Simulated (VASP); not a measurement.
## Run report: Ga4As3P, geometry relaxation (part 6 of 6)

Ga4As3P (Cm, 8 atoms in the cell); Kohn-Sham DFT of a periodic cell, PBEsol, VASP PAW PBE potentials, recommended, no spin polarisation (VASP 6.6.1); cutoff 200 eV, 7×7×4 k-mesh, Gaussian smearing of 0.02 eV. 

Geometry of the input (Å; fractional positions):
```
-2.8378  2.8378  0.0000
-2.8378  -5.6755  2.8378
2.8378  2.8378  5.6755
Ga 0.0000  0.0000  0.0000
Ga 0.7500  0.5000  0.2500
Ga 0.5000  0.0000  0.5000
Ga 0.2500  0.5000  0.7500
As 0.5625  0.1250  0.1875
As 0.3125  0.6250  0.4375
As 0.0625  0.1250  0.6875
P  0.8125  0.6250  0.9375
```

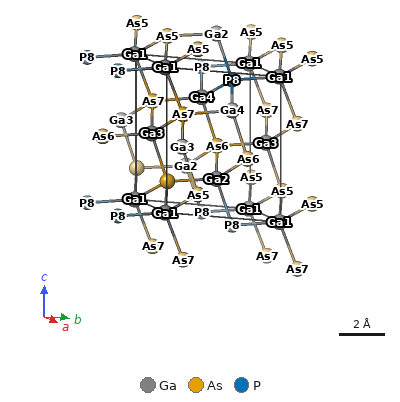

Figure 1. The geometry at step 16, counting from 0 (ball-and-stick view of the cell of the calculation, seen slightly off an axis; neighbours outside the cell are drawn fainter; atoms are numbered from 1 in the order of the input).

**Trajectory as extended XYZ, continued**
```
8
Lattice="-2.6845 2.6845 0.0000 -2.6821 -5.3666 2.6830 2.6823 2.6823 5.3642" Properties=species:S:1:pos:R:3:forces:R:3 step=12 energy=-38.19876
Ga   -2.6465    0.0379    8.0126    0.0181   0.0181  -0.0064
Ga   -2.7175   -0.0330    2.6473    0.0086   0.0086   0.0070
Ga   -0.0078    2.6767    2.6863   -0.0144  -0.0144   0.0136
Ga    0.0018    0.0018    5.4312    0.0011   0.0011  -0.0116
As   -1.3471    1.3373    1.3247   -0.0039  -0.0039  -0.0131
As   -1.3336   -1.3336    4.0236   -0.0199  -0.0199   0.0131
As    1.3393    1.3393    4.0461    0.0038   0.0038   0.0061
P    -1.3441    1.3403    6.6984    0.0066   0.0066  -0.0088
8
Lattice="-2.6847 2.6847 0.0000 -2.6825 -5.3671 2.6840 2.6817 2.6817 5.3637" Properties=species:S:1:pos:R:3:forces:R:3 step=13 energy=-38.19884
Ga   -2.6469    0.0378    8.0126    0.0225   0.0225  -0.0029
Ga   -2.7176   -0.0329    2.6483    0.0091   0.0091   0.0002
Ga   -0.0092    2.6755    2.6865   -0.0077  -0.0077   0.0176
Ga    0.0007    0.0007    5.4307    0.0137   0.0137  -0.0101
As   -1.3471    1.3375    1.3236   -0.0149  -0.0149  -0.0021
As   -1.3348   -1.3348    4.0253   -0.0233  -0.0233  -0.0030
As    1.3398    1.3398    4.0464   -0.0136  -0.0136   0.0047
P    -1.3450    1.3396    6.6980    0.0143   0.0143  -0.0044
8
Lattice="-2.6846 2.6846 0.0000 -2.6822 -5.3668 2.6831 2.6823 2.6823 5.3641" Properties=species:S:1:pos:R:3:forces:R:3 step=14 energy=-38.19896
Ga   -2.6453    0.0393    8.0119    0.0158   0.0158  -0.0041
Ga   -2.7169   -0.0323    2.6483    0.0026   0.0026  -0.0016
Ga   -0.0095    2.6751    2.6873   -0.0118  -0.0118   0.0154
Ga    0.0012    0.0012    5.4302    0.0082   0.0082  -0.0087
As   -1.3471    1.3375    1.3230   -0.0108  -0.0108   0.0038
As   -1.3351   -1.3351    4.0255   -0.0156  -0.0156  -0.0062
As    1.3404    1.3404    4.0469   -0.0098  -0.0098   0.0049
P    -1.3440    1.3405    6.6974    0.0214   0.0214  -0.0034
8
Lattice="-2.6845 2.6845 0.0000 -2.6818 -5.3663 2.6819 2.6831 2.6831 5.3647" Properties=species:S:1:pos:R:3:forces:R:3 step=15 energy=-38.19904
Ga   -2.6431    0.0414    8.0109    0.0065   0.0065  -0.0052
Ga   -2.7161   -0.0316    2.6482   -0.0062  -0.0062  -0.0044
Ga   -0.0099    2.6746    2.6883   -0.0166  -0.0166   0.0123
Ga    0.0020    0.0020    5.4294    0.0015   0.0015  -0.0066
As   -1.3470    1.3375    1.3222   -0.0055  -0.0055   0.0115
As   -1.3355   -1.3355    4.0257   -0.0056  -0.0056  -0.0106
As    1.3413    1.3413    4.0476   -0.0048  -0.0048   0.0052
P    -1.3427    1.3418    6.6967    0.0307   0.0307  -0.0021
8
Lattice="-2.6843 2.6843 0.0000 -2.6811 -5.3654 2.6794 2.6846 2.6846 5.3659" Properties=species:S:1:pos:R:3:forces:R:3 step=16 energy=-38.19897
Ga   -2.6388    0.0455    8.0089   -0.0116  -0.0116  -0.0075
Ga   -2.7143   -0.0300    2.6480   -0.0235  -0.0235  -0.0095
Ga   -0.0107    2.6736    2.6903   -0.0266  -0.0266   0.0064
Ga    0.0036    0.0036    5.4278   -0.0121  -0.0121  -0.0024
As   -1.3469    1.3374    1.3205    0.0051   0.0051   0.0269
As   -1.3363   -1.3363    4.0262    0.0145   0.0145  -0.0195
As    1.3429    1.3429    4.0489    0.0050   0.0050   0.0055
P    -1.3401    1.3442    6.6952    0.0492   0.0492   0.0001
8
Lattice="-2.6844 2.6844 0.0000 -2.6817 -5.3661 2.6812 2.6835 2.6835 5.3650" Properties=species:S:1:pos:R:3:forces:R:3 step=17 energy=-38.19906
Ga   -2.6420    0.0425    8.0103    0.0024   0.0024  -0.0062
Ga   -2.7156   -0.0312    2.6481   -0.0103  -0.0103  -0.0052
Ga   -0.0101    2.6743    2.6888   -0.0198  -0.0198   0.0112
Ga    0.0024    0.0024    5.4290   -0.0022  -0.0022  -0.0059
As   -1.3470    1.3375    1.3217   -0.0028  -0.0028   0.0155
As   -1.3357   -1.3357    4.0258   -0.0004  -0.0004  -0.0130
As    1.3417    1.3417    4.0480   -0.0023  -0.0023   0.0052
P    -1.3420    1.3424    6.6963    0.0354   0.0354  -0.0016
8
Lattice="-2.6845 2.6845 0.0000 -2.6818 -5.3663 2.6815 2.6833 2.6833 5.3649" Properties=species:S:1:pos:R:3:forces:R:3 step=18 energy=-38.19916
Ga   -2.6415    0.0430    8.0102    0.0018   0.0018  -0.0065
Ga   -2.7156   -0.0311    2.6485   -0.0088  -0.0088  -0.0029
Ga   -0.0112    2.6733    2.6895   -0.0137  -0.0137   0.0068
Ga    0.0022    0.0022    5.4285   -0.0041  -0.0041  -0.0027
As   -1.3472    1.3373    1.3214   -0.0033  -0.0033   0.0147
As   -1.3366   -1.3366    4.0263    0.0006   0.0006  -0.0108
As    1.3417    1.3417    4.0483   -0.0008  -0.0008   0.0042
P    -1.3415    1.3430    6.6960    0.0283   0.0283  -0.0026
8
Lattice="-2.6846 2.6846 0.0000 -2.6820 -5.3666 2.6822 2.6830 2.6830 5.3647" Properties=species:S:1:pos:R:3:forces:R:3 step=19 energy=-38.19928
Ga   -2.6406    0.0440    8.0098    0.0033   0.0033  -0.0084
Ga   -2.7156   -0.0309    2.6492   -0.0041  -0.0041   0.0033
Ga   -0.0135    2.6712    2.6909   -0.0025  -0.0025  -0.0009
Ga    0.0017    0.0017    5.4275   -0.0084  -0.0084   0.0026
As   -1.3478    1.3368    1.3208   -0.0051  -0.0051   0.0130
As   -1.3385   -1.3385    4.0274    0.0023   0.0023  -0.0066
As    1.3418    1.3418    4.0491    0.0018   0.0018   0.0019
P    -1.3403    1.3444    6.6953    0.0126   0.0126  -0.0049
```

**Summary**

```tsv
quantity	value
outcome	converged
space group (tolerance 0.01 Å)	Cm (8)
electrons treated	72
free energy	−38.1993 eV
gap on the k-point mesh	1.10 eV
pressure	−0.01 GPa
final volume	154.56 Å³
largest force (length of the vector) at the end	0.018 eV/Å
final cell	a = 3.797 Å, b = 6.572 Å, c = 6.571 Å, α = 99.60°, β = 90.00°, γ = 106.79°
hardware	2 threads of Intel Xeon @ 2.50GHz (Skylake/Cascade Lake), 128 GiB of memory available, shared host
wall time	15 min (CPU time 29 min)
peak memory	0.22 GiB
```

**Notes**

The volume changed by more than 5 % on the plane waves of the start, so the result carries a basis error; a second relaxation from the end is advised.

A closer look at the VASP input:

A setting needs another look in the VASP run above. ENCUT = 200 eV lies below the default cutoff (ENMAX) of the Ga_d potential. An incomplete basis shows most in the stress, where it acts as a false pressure (Pulay stress), and so also in a relaxed cell. The usual choice for stresses is about 1.3 times the largest ENMAX.

The run was repeated with this line in the INCAR, all else as before:

```
ENCUT = 380
```

|  | first run | second run |
| --- | --- | --- |
| relaxed volume per atom (Å³) | 19.32 | 21.96 |
| relaxed length of the first cell vector (Å) | 3.797 | 3.961 |
| relaxed length of the second cell vector (Å) | 6.572 | 6.859 |
| relaxed length of the third cell vector (Å) | 6.571 | 6.859 |
| gap on the k mesh (eV) | 1.10 | 0.73 |

With the change the relaxed volume per atom grows by 2.64 Å³ (14 %) and the gap falls by 0.37 eV. As far as this setting goes, the second run's values are the better ones. The other settings and the input cell are as before, and weren't tested.

Both runs used VASP 6.6.1, the later one in a build with local bug fixes that don't change this comparison. The second took 22 min on one core of an Intel Xeon 6975P-C, on a shared host.

The run was started with:

```sh
cat potpaw_PBE.64/Ga_d/POTCAR potpaw_PBE.64/As/POTCAR potpaw_PBE.64/P/POTCAR > POTCAR
mpirun -np 2 vasp_std > vasp.out
```
